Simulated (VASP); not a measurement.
# Driving VASP from ASE on Zr (Zirconium), part 2 of 3

Do ASE scripts that read Zr (Zirconium) from different structure formats give one answer, and do several routes find one equilibrium volume? All runs use LDA. Left out of this account: 1 further run (self-consistent run: a reference on another mesh). The start is a cell from a database of measured crystal structures.

VASP 6.6.1; LDA; plane waves and PAW (Zr_sv).

So far. Step 2 (Total energy, forces and stress (LDA, through ASE)): The pressure is -6.18 GPa and the largest force 0.000 eV/Å, so the cell is not at a minimum at these settings. Step 3 (A single point (LDA, through ASE)): The energy lies -2.90 meV an atom from the first script, on another mesh.

### 4. Full relaxation (LDA, through ASE)

The start need not lie at this functional's minimum. ISIF = 3 frees volume, shape and positions, and EDIFFG sets the threshold on forces and stress at which the search stops.

File run.py:

```python
import numpy as np
from ase.calculators.vasp import Vasp
from ase import Atoms

atoms = Atoms(['Zr', 'Zr'],
              cell=[[3.232, 0.0, 0.0], [-1.616, 2.7989941, 0.0], [0.0, 0.0, 5.147]],
              scaled_positions=[[0.33333333, 0.66666667, 0.25], [0.66666667, 0.33333333, 0.75]],
              pbc=True)

calc = Vasp(
    xc='lda',
    pp='LDA',
    prec='Accurate',
    encut=400,
    ediff=1e-06,
    nelm=100,
    ismear=-1,
    sigma=0.05,
    lreal=False,
    algo='Normal',
    nbands=18,
    lasph=True,
    lorbit=11,
    lwave=False,
    lcharg=False,
    kpar=2,
    ibrion=2,
    nsw=60,
    isif=3,
    ediffg=-0.01,
    pp_version='64',
    setups={'Zr': '_sv'},
    kpts=(14, 14, 8),
    gamma=True,
    txt='vasp.out',
)
atoms.calc = calc

print("energy (eV):", round(atoms.get_potential_energy(), 6))
print("Fermi level (eV):", round(calc.get_fermi_level(), 4))
print("forces (eV/A):")
print(np.round(atoms.get_forces(), 4))
print("stress (GPa, Voigt, tension positive):", np.round(atoms.get_stress() * 160.21766, 3))
print("cell (A, degrees):", np.round(atoms.cell.cellpar(), 4))
print("volume (A^3):", round(atoms.get_volume(), 4))
print("positions:")
print(np.round(atoms.get_scaled_positions(), 5))
```

Potentials, in the order of the species: Zr_sv (LDA family, release 64).

On the command line:

```console
> export ASE_VASP_COMMAND="mpirun -np 2 vasp_std"
> python run.py
```

The log of the run:

```text
energy (eV): -18.584534
Fermi level (eV): 9.5687
forces (eV/A):
[[-0.  0. -0.]
 [ 0. -0.  0.]]
stress (GPa, Voigt, tension positive): [-0.022 -0.022 -0.062 -0.    -0.    -0.   ]
cell (A, degrees): [  3.1425   3.1425   5.0916  90.      90.     120.    ]
volume (A^3): 43.544
positions:
[[0.33333 0.66667 0.25   ]
 [0.66667 0.33333 0.75   ]]
```

Elapsed: 4 min, on 2 MPI ranks of AMD EPYC 7R43, shared host; peak memory 0.29 GiB; 7.5 min of CPU time.

The INCAR that ASE wrote:

```
ENCUT = 400.000000
SIGMA = 0.050000
EDIFF = 1.00e-06
EDIFFG = -1.00e-02
ALGO = Normal
PREC = Accurate
IBRION = 2
ISIF = 3
ISMEAR = -1
KPAR = 2
LORBIT = 11
NBANDS = 18
NELM = 100
NSW = 60
LASPH = .TRUE.
LCHARG = .FALSE.
LWAVE = .FALSE.
LREAL = .FALSE.
```

ASE turned this into the KPOINTS:

```
KPOINTS created by Atomic Simulation Environment
0
Gamma
14 14 8
0 0 0
```

vasp.out:

```text
[... set-up lines as in an earlier step ...]
 entering main loop
       N       E                     dE             d eps       ncg     rms          rms(c)
[... 11 cycles as in an earlier step ...]
   1 F= -.18532380E+02 E0= -.18522922E+02  d E =-.185324E+02
 curvature:   0.00 expect dE= 0.000E+00 dE for cont linesearch  0.000E+00
 trial: gam= 0.00000 g(F)=  0.197E-43 g(S)=  0.234E+00 ort = 0.000E+00 (trialstep = 0.100E+01)
 search vector abs. value=  0.234E+00
 bond charge predicted
       N       E                     dE             d eps       ncg     rms          rms(c)
DAV:   1    -0.223026004259E+02   -0.37702E+01   -0.12028E+02  5056   0.102E+02    0.221E+01
DAV:   2    -0.189186925966E+02    0.33839E+01   -0.88910E+00  4480   0.264E+01    0.563E+00
DAV:   3    -0.183604914089E+02    0.55820E+00   -0.37180E+00  6134   0.132E+01    0.411E+00
DAV:   4    -0.184618394986E+02   -0.10135E+00   -0.29629E-01  6188   0.208E+00    0.162E+00
DAV:   5    -0.185270279038E+02   -0.65188E-01   -0.26191E-01  6364   0.262E+00    0.486E-01
DAV:   6    -0.185254169607E+02    0.16109E-02   -0.89732E-03  5902   0.704E-01    0.176E-01
DAV:   7    -0.185255593957E+02   -0.14243E-03   -0.94438E-04  6434   0.262E-01    0.398E-02
DAV:   8    -0.185255448132E+02    0.14583E-04   -0.23304E-05  4690   0.540E-02    0.708E-03
DAV:   9    -0.185255491517E+02   -0.43385E-05   -0.91696E-06  6262   0.168E-02    0.482E-04
DAV:  10    -0.185255491968E+02   -0.45119E-07   -0.13795E-07  2368   0.301E-03
   2 F= -.18525549E+02 E0= -.18516888E+02  d E =0.683068E-02
[...]
3 F= -.18592142E+02 E0= -.18582813E+02  d E =-.597618E-01
[...]
4 F= -.18592146E+02 E0= -.18582826E+02  d E =-.597666E-01
[...]
5 F= -.18593430E+02 E0= -.18584077E+02  d E =-.128312E-02
[...]
6 F= -.18593863E+02 E0= -.18584514E+02  d E =-.171657E-02
 curvature:  -0.88 expect dE=-0.164E-04 dE for cont linesearch -0.108E-04
 ZBRENT: extrapolating
 opt :   1.8185  next Energy=   -18.593875 (dE=-0.173E-02)
 bond charge predicted
       N       E                     dE             d eps       ncg     rms          rms(c)
DAV:   1    -0.185940732934E+02   -0.21072E-03   -0.11021E-02  4320   0.901E-01    0.782E-02
DAV:   2    -0.185939189273E+02    0.15437E-03   -0.35052E-04  4666   0.136E-01    0.352E-02
DAV:   3    -0.185938787698E+02    0.40158E-04   -0.14507E-04  5364   0.795E-02    0.606E-03
DAV:   4    -0.185938790148E+02   -0.24507E-06   -0.22193E-06  3784   0.134E-02
   7 F= -.18593879E+02 E0= -.18584534E+02  d E =-.173257E-02
 curvature:  -0.96 expect dE=-0.821E-05 dE for cont linesearch -0.154E-05
 trial: gam=-0.03481 g(F)=  0.846E-43 g(S)=  0.858E-05 ort = 0.558E-04 (trialstep = 0.108E+01)
 search vector abs. value=  0.704E-05
 reached required accuracy - stopping structural energy minimisation
```

OUTCAR, selected parts (step 4):

```text
 Found    120 irreducible k-points:

   NELECT =      24.0000    total number of electrons

 E-fermi :   9.5687

 k-point     1 :       0.0000    0.0000    0.0000
  band No.  band energies     occupation
    ...
      6     -16.4339      2.00000
      7     -16.4117      2.00000
      8     -16.4117      2.00000
      9       3.8230      2.00000
     10       6.3388      2.00000
     11      10.4158      0.00000
     12      10.4289      0.00000
     13      10.4289      0.00000
     14      10.9519      0.00000
     15      11.1442      0.00000
    ...

 k-point     2 :       0.0714    0.0000    0.0000
  band No.  band energies     occupation
    ...
      6     -16.4598      2.00000
      7     -16.4414      2.00000
      8     -16.4180      2.00000
      9       3.9807      2.00000
     10       6.4867      2.00000
     11       9.9985      0.00037
     12      10.5759      0.00000
     13      10.6100      0.00000
     14      10.7591      0.00000
     15      11.0064      0.00000
    ...

  Total        0.0059338      0.0059338      0.0168952      0.0000000     -0.0000000      0.0000000
  in kB        0.2183295      0.2183295      0.6216508      0.0000000     -0.0000000      0.0000000
  external PRESSURE =       0.3527699 kB  Pullay stress =       0.0000000 kB

  energy-cutoff  :      400.00
  volume of cell :       43.54
      direct lattice vectors                 reciprocal lattice vectors
     3.142462517 -0.000000000  0.000000000     0.318221775  0.183725428  0.000000000
    -1.571231259  2.721452366 -0.000000000     0.000000000  0.367450855  0.000000000
     0.000000000 -0.000000000  5.091637873    -0.000000000  0.000000000  0.196400456

 POSITION                                       TOTAL-FORCE (eV/Angst)
 -----------------------------------------------------------------------------------
     -0.00000      1.81430      1.27291        -0.000000      0.000000     -0.000000
      1.57123      0.90715      3.81873         0.000000     -0.000000      0.000000
 -----------------------------------------------------------------------------------
    total drift:                               -0.000010      0.000006     -0.000000

  FREE ENERGIE OF THE ION-ELECTRON SYSTEM (eV)
  ---------------------------------------------------
  free  energy   TOTEN  =       -18.5938790148 eV

  energy  without entropy=      -18.5751892313  energy(sigma->0) =      -18.58453412

 reached required accuracy - stopping structural energy minimisation

 total charge
# of ion       s       p       d       tot
------------------------------------------
    1        2.249   5.958   1.724   9.931
    2        2.249   5.958   1.724   9.931
--------------------------------------------------
tot          4.497  11.916   3.448  19.861

[... 8 parts as in an earlier step ...]

[... 5 further parts left out ...]
```

CONTCAR:

```
Zr
   1.00000000000000
     3.1424625172503733   -0.0000000000000000    0.0000000000000000
    -1.5712312586251866    2.7214523657630174   -0.0000000000000000
     0.0000000000000000   -0.0000000000000000    5.0916378727719636
  Zr
     2
Direct
     0.3333333300000021    0.6666666699999979    0.2500000000000000
     0.6666666699999979    0.3333333300000021    0.7500000000000000
```

The run keeps the 24 symmetry operations of its start, so it cannot find a distortion of lower symmetry.

The steps of the relaxation:

| step | energy less that of the first step (eV) | largest force (eV/Å) | pressure (GPa) | volume (Å³) |
| --- | --- | --- | --- | --- |
| 1 | 0.0000 | 0.0000 | -6.18 | 46.56 |
| 2 | 0.0068 | 0.0000 | 7.87 | 40.76 |
| 3 | -0.0598 | 0.0000 | -0.05 | 43.65 |
| 4 | -0.0598 | 0.0000 | 0.08 | 43.59 |
| 5 | -0.0611 | 0.0000 | 0.05 | 43.57 |
| 6 | -0.0615 | 0.0000 | 0.03 | 43.55 |
| 7 | -0.0615 | 0.0000 | 0.04 | 43.54 |

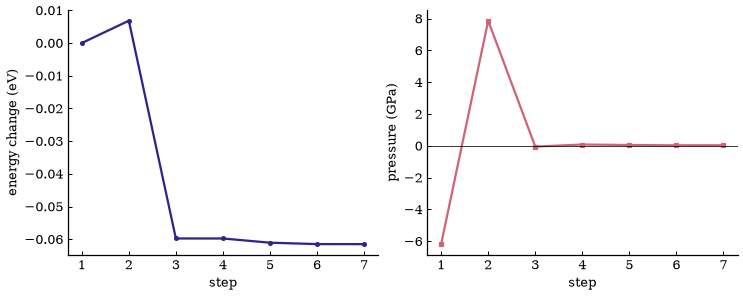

Energy and pressure along the relaxation.

| conventional cell, symmetrised | before | after | change |
| --- | --- | --- | --- |
| a (Å) | 3.232 | 3.142 | -2.8 % |
| b (Å) | 3.232 | 3.142 | -2.8 % |
| c (Å) | 5.147 | 5.092 | -1.1 % |
| volume (Å³/atom) | 23.28 | 21.77 | -6.5 % |

Final coordinates:

```
Zr
1.0
     3.14246    0.00000    0.00000
    -1.57123    2.72145    0.00000
     0.00000    0.00000    5.09164
Zr
2
Direct
  0.33333 0.66667 0.25000
  0.66667 0.33333 0.75000
```

Numbers from this step:

* irreducible k-points: 120
* free energy (TOTEN): -18.59 eV
* energy at zero smearing: -18.58 eV
* Fermi energy: 9.569 eV
* pressure: 0.03528 GPa
* SCF cycles over all ionic steps: 50

It ends with forces that vanish by symmetry and a pressure of 0.04 GPa.

### 5. Equation of state by an ASE loop (LDA)

An ASE loop scales the volume and fits the energies, which gives the bulk modulus from energies alone.

File run.py:

```python
import numpy as np
from ase.calculators.vasp import Vasp
from ase.io import read
from ase.eos import EquationOfState
from ase.units import GPa

atoms = read('structure.vasp')

calc = Vasp(
    xc='lda',
    pp='LDA',
    prec='Accurate',
    encut=400,
    ediff=1e-06,
    nelm=100,
    ismear=-1,
    sigma=0.05,
    lreal=False,
    algo='Normal',
    nbands=18,
    lasph=True,
    lorbit=11,
    lwave=False,
    lcharg=False,
    kpar=2,
    isif=2,
    pp_version='64',
    setups={'Zr': '_sv'},
    kpts=(14, 14, 8),
    gamma=True,
    txt='vasp.out',
)
atoms.calc = calc

cell, volumes, energies = atoms.get_cell(), [], []
for x in [0.94, 0.96, 0.98, 1.0, 1.02, 1.04, 1.06]:
    atoms.set_cell(cell * x ** (1 / 3), scale_atoms=True)
    volumes.append(atoms.get_volume())
    energies.append(atoms.get_potential_energy())
    print(f"{x:.2f}  V = {volumes[-1]:.4f} A^3  E = {energies[-1]:.6f} eV")
v0, e0, b0 = EquationOfState(volumes, energies, eos="birchmurnaghan").fit()
print(f"V0 = {v0:.4f} A^3  E0 = {e0:.6f} eV  B0 = {b0 / GPa:.2f} GPa")
```

File structure.vasp:

```
Zr
1.0
    3.2320000000      0.0000000000      0.0000000000
   -1.6160000000      2.7989941050      0.0000000000
    0.0000000000      0.0000000000      5.1470000000
Zr
2
Direct
    0.3333333333      0.6666666667      0.2500000000
    0.6666666667      0.3333333333      0.7500000000
```

The log of the run:

```text
<dir> UserWarning: The minimum volume of your fit is not in your volumes.  You may not have a minimum in your dataset!
  warnings.warn(
0.94  V = 43.7679 A^3  E = -18.578308 eV
0.96  V = 44.6991 A^3  E = -18.571127 eV
0.98  V = 45.6303 A^3  E = -18.552327 eV
1.00  V = 46.5616 A^3  E = -18.522922 eV
1.02  V = 47.4928 A^3  E = -18.483806 eV
1.04  V = 48.4240 A^3  E = -18.435786 eV
1.06  V = 49.3553 A^3  E = -18.379642 eV
V0 = 43.6921 A^3  E0 = -18.578351 eV  B0 = 103.05 GPa
```

Wall time 6.6 min (2 MPI ranks); peak memory 0.28 GiB; 12 min of CPU time.

The INCAR that ASE wrote:

```
ENCUT = 400.000000
SIGMA = 0.050000
EDIFF = 1.00e-06
ALGO = Normal
PREC = Accurate
ISIF = 2
ISMEAR = -1
KPAR = 2
LORBIT = 11
NBANDS = 18
NELM = 100
LASPH = .TRUE.
LCHARG = .FALSE.
LWAVE = .FALSE.
LREAL = .FALSE.
```

The KPOINTS that ASE wrote:

```
KPOINTS created by Atomic Simulation Environment
0
Gamma
14 14 8
0 0 0
```

VASP's own log, vasp.out (the last of its runs):

```text
[banner, memory and clock lines left out]
running    2 mpi-ranks, on    1 nodes
 distrk:  each k-point on    1 cores,    2 groups
 distr:  one band on    1 cores,    1 groups

 POSCAR found type information on POSCAR Zr
 POSCAR found :  1 types and       2 ions
 LDA part: xc-table for (Slater(with rela. corr.)+CA(PZ))
 , standard interpolation
 POSCAR, INCAR and KPOINTS ok, starting setup
 FFT: planning ... GRIDC
 FFT: planning ... GRID_SOFT
 FFT: planning ... GRID
 WAVECAR not read
 WARNING: random wavefunctions but no delay for mixing, default for NELMDL
 entering main loop
       N       E                     dE             d eps       ncg     rms          rms(c)
DAV:   1     0.176491791830E+03    0.17649E+03   -0.11810E+04  4360   0.109E+03
DAV:   2    -0.543956471285E+01   -0.18193E+03   -0.17932E+03  5168   0.340E+02
DAV:   3    -0.189684995949E+02   -0.13529E+02   -0.13408E+02  7798   0.635E+01
DAV:   4    -0.192622685692E+02   -0.29377E+00   -0.29340E+00  5122   0.101E+01
DAV:   5    -0.192716872431E+02   -0.94187E-02   -0.94143E-02  6442   0.122E+00    0.130E+01
DAV:   6    -0.185390315020E+02    0.73266E+00   -0.11242E+00  4646   0.773E+00    0.485E+00
DAV:   7    -0.183889160740E+02    0.15012E+00   -0.65148E-01  6300   0.496E+00    0.108E+00
DAV:   8    -0.183887942068E+02    0.12187E-03   -0.27760E-02  6222   0.134E+00    0.291E-01
DAV:   9    -0.183889390833E+02   -0.14488E-03   -0.19991E-03  5422   0.364E-01    0.265E-02
DAV:  10    -0.183889303745E+02    0.87088E-05   -0.61931E-05  5948   0.400E-02    0.221E-02
DAV:  11    -0.183889320093E+02   -0.16348E-05   -0.65785E-06  4852   0.289E-02    0.136E-03
DAV:  12    -0.183889319645E+02    0.44798E-07   -0.26978E-07  2660   0.413E-03
   1 F= -.18388932E+02 E0= -.18379642E+02  d E =-.185802E-01
```

Parts of OUTCAR (step 5):

```text
   ENCUT  =  400.0 eV  29.40 Ry    5.42 a.u.   5.37  5.37  8.56*2*pi/ulx,y,z

   NELECT =      24.0000    total number of electrons

 E-fermi :   8.1654

 k-point     1 :       0.0000    0.0000    0.0000
  band No.  band energies     occupation
    ...
      6     -18.2494      2.00000
      7     -18.2396      2.00000
      8     -18.2396      2.00000
      9       2.6379      2.00000
     10       5.2747      2.00000
     11       8.9724      0.00000
     12       8.9724      0.00000
     13       9.1113      0.00000
     14       9.2106      0.00000
     15       9.6079      0.00000
    ...

  Total       -3.2665590     -3.2665590     -3.2395276      0.0000000      0.0000000      0.0000000
  in kB     -106.0395113   -106.0395113   -105.1620137      0.0000000      0.0000000      0.0000000
  external PRESSURE =    -105.7470121 kB  Pullay stress =       0.0000000 kB

 POSITION                                       TOTAL-FORCE (eV/Angst)
 -----------------------------------------------------------------------------------
     -0.00000      1.90259      1.31199         0.000000     -0.000000      0.000000
      1.64769      0.95130      3.93596        -0.000000      0.000000      0.000000
 -----------------------------------------------------------------------------------
    total drift:                                0.000000     -0.000000      0.000000

  FREE ENERGIE OF THE ION-ELECTRON SYSTEM (eV)
  ---------------------------------------------------
  free  energy   TOTEN  =       -18.3889319645 eV

  energy  without entropy=      -18.3703517452  energy(sigma->0) =      -18.37964185

[... 4 parts as in an earlier step ...]

[... 12 further parts left out ...]
```

The minimum lies outside the volumes of the loop, so the fit is an extrapolation and is not used; the loop should be centred on a relaxed cell.

### 6. Relaxation driven by ASE (LDA)

Here ASE drives the relaxation and calls VASP for forces and stress at each step.

File run.py:

```python
import numpy as np
from ase.calculators.vasp import Vasp
from ase import Atoms
from ase.optimize import BFGS
from ase.filters import FrechetCellFilter

atoms = Atoms(['Zr', 'Zr'],
              cell=[[3.232, 0.0, 0.0], [-1.616, 2.7989941, 0.0], [0.0, 0.0, 5.147]],
              scaled_positions=[[0.33333333, 0.66666667, 0.25], [0.66666667, 0.33333333, 0.75]],
              pbc=True)

calc = Vasp(
    xc='lda',
    pp='LDA',
    prec='Accurate',
    encut=400,
    ediff=1e-06,
    nelm=100,
    ismear=-1,
    sigma=0.05,
    lreal=False,
    algo='Normal',
    nbands=18,
    lasph=True,
    lorbit=11,
    lwave=False,
    lcharg=False,
    kpar=2,
    isif=2,
    pp_version='64',
    setups={'Zr': '_sv'},
    kpts=(14, 14, 8),
    gamma=True,
    txt='vasp.out',
)
atoms.calc = calc

BFGS(FrechetCellFilter(atoms)).run(fmax=0.02, steps=30)
print("cell (A, degrees):", np.round(atoms.cell.cellpar(), 4))
print("volume (A^3):", round(atoms.get_volume(), 4))
print("energy (eV):", round(atoms.get_potential_energy(), 6))
print("Fermi level (eV):", round(calc.get_fermi_level(), 4))
print("forces (eV/A):")
print(np.round(atoms.get_forces(), 4))
print("stress (GPa, Voigt, tension positive):", np.round(atoms.get_stress() * 160.21766, 3))
```

The log of the run:

```text
Step     Time          Energy          fmax
BFGS:    0 --:--:--      -18.532380        0.927298
BFGS:    1 --:--:--      -18.560749        0.681323
BFGS:    2 --:--:--      -18.588070        0.141098
BFGS:    3 --:--:--      -18.588495        0.103941
BFGS:    4 --:--:--      -18.589375        0.066198
BFGS:    5 --:--:--      -18.589805        0.049127
BFGS:    6 --:--:--      -18.589855        0.016061
cell (A, degrees): [  3.1416   3.1416   5.0952  90.      90.     120.    ]
volume (A^3): 43.5504
energy (eV): -18.580511
Fermi level (eV): 9.5667
forces (eV/A):
[[-0. -0.  0.]
 [ 0.  0.  0.]]
stress (GPa, Voigt, tension positive): [ 0.115  0.115  0.118 -0.    -0.    -0.   ]
```

Run time: 6.8 min. Hardware: 2 MPI ranks; peak memory 0.24 GiB; 13 min of CPU time.

ASE turned this into the INCAR:

```
ENCUT = 400.000000
SIGMA = 0.050000
EDIFF = 1.00e-06
ALGO = Normal
PREC = Accurate
ISIF = 2
ISMEAR = -1
KPAR = 2
LORBIT = 11
NBANDS = 18
NELM = 100
LASPH = .TRUE.
LCHARG = .FALSE.
LWAVE = .FALSE.
LREAL = .FALSE.
```

The KPOINTS that ASE wrote:

```
KPOINTS created by Atomic Simulation Environment
0
Gamma
14 14 8
0 0 0
```

VASP's own log, vasp.out (the last of its runs):

```text
[... set-up lines as in an earlier step ...]
 entering main loop
       N       E                     dE             d eps       ncg     rms          rms(c)
DAV:   1     0.181465015838E+03    0.18147E+03   -0.11869E+04  4352   0.110E+03
DAV:   2    -0.524322197053E+01   -0.18671E+03   -0.18367E+03  5114   0.346E+02
DAV:   3    -0.189897180267E+02   -0.13746E+02   -0.13632E+02  7790   0.661E+01
DAV:   4    -0.192740100565E+02   -0.28429E+00   -0.28391E+00  5002   0.101E+01
DAV:   5    -0.192820993742E+02   -0.80893E-02   -0.80865E-02  6258   0.120E+00    0.164E+01
DAV:   6    -0.187004030417E+02    0.58170E+00   -0.87015E-01  4686   0.726E+00    0.669E+00
DAV:   7    -0.185868970542E+02    0.11351E+00   -0.56915E-01  6250   0.497E+00    0.107E+00
DAV:   8    -0.185896562549E+02   -0.27592E-02   -0.32698E-02  5778   0.147E+00    0.255E-01
DAV:   9    -0.185898688683E+02   -0.21261E-03   -0.10793E-03  5330   0.298E-01    0.346E-02
DAV:  10    -0.185898545144E+02    0.14354E-04   -0.34017E-05  6008   0.399E-02    0.233E-02
DAV:  11    -0.185898547755E+02   -0.26110E-06   -0.70375E-06  4704   0.306E-02
   1 F= -.18589855E+02 E0= -.18580511E+02  d E =-.186879E-01
```

### Correction: the volumes don't enclose the minimum

The output of the script in step 5 has a warning from the fit:

```text
UserWarning: The minimum volume of your fit is not in your volumes.  You may not have a minimum in your dataset!
```

The volumes run from 43.77 to 49.36 Å³, and the fitted minimum lies outside them, so V0 and B0 are extrapolated. The series was run again and carried on in the same steps to smaller cells, 22 single points in all with the same INCAR and KPOINTS. As before, the given cell is only scaled. These are the seven round the lowest energy:

| volume (Å³) | energy (eV) |
| --- | --- |
| 40.9743 | -18.518834 |
| 41.9055 | -18.553391 |
| 42.8367 | -18.572786 |
| 43.7679 | -18.578308 |
| 44.6991 | -18.571127 |
| 45.6303 | -18.552327 |
| 46.5615 | -18.522924 |

A Birch-Murnaghan fit through them gives V0 = 43.69 Å³ and B0 = 103.1 GPa, where the first fit had 43.69 Å³ and 103.0 GPa. The inner five points alone give 43.69 Å³ and 103.2 GPa, which shows how firm the fit is. The first series took 6.6 min, and the extended one 5 min. The first run was on 2 MPI ranks of AMD EPYC 7R43 (Zen 3), shared host. The new runs used another build of VASP 6.6.1, on 2 MPI ranks of AMD EPYC (Zen 3) in a virtual machine, shared host.

(Part 2 of 3 ends here.)

[Lines on the potential files, build, host, timing and source positions are cut from VASP's logs without a mark.]

[Logs are printed without paths, hosts, clocks, repeated set-up lines and the standing remarks that a program may print on its own settings, such as how far it seeks lower states.]

[Hosts, paths, dates, database ids (printed as entryN), source tags and the programs' standing remarks are cut or masked in the printed files.]
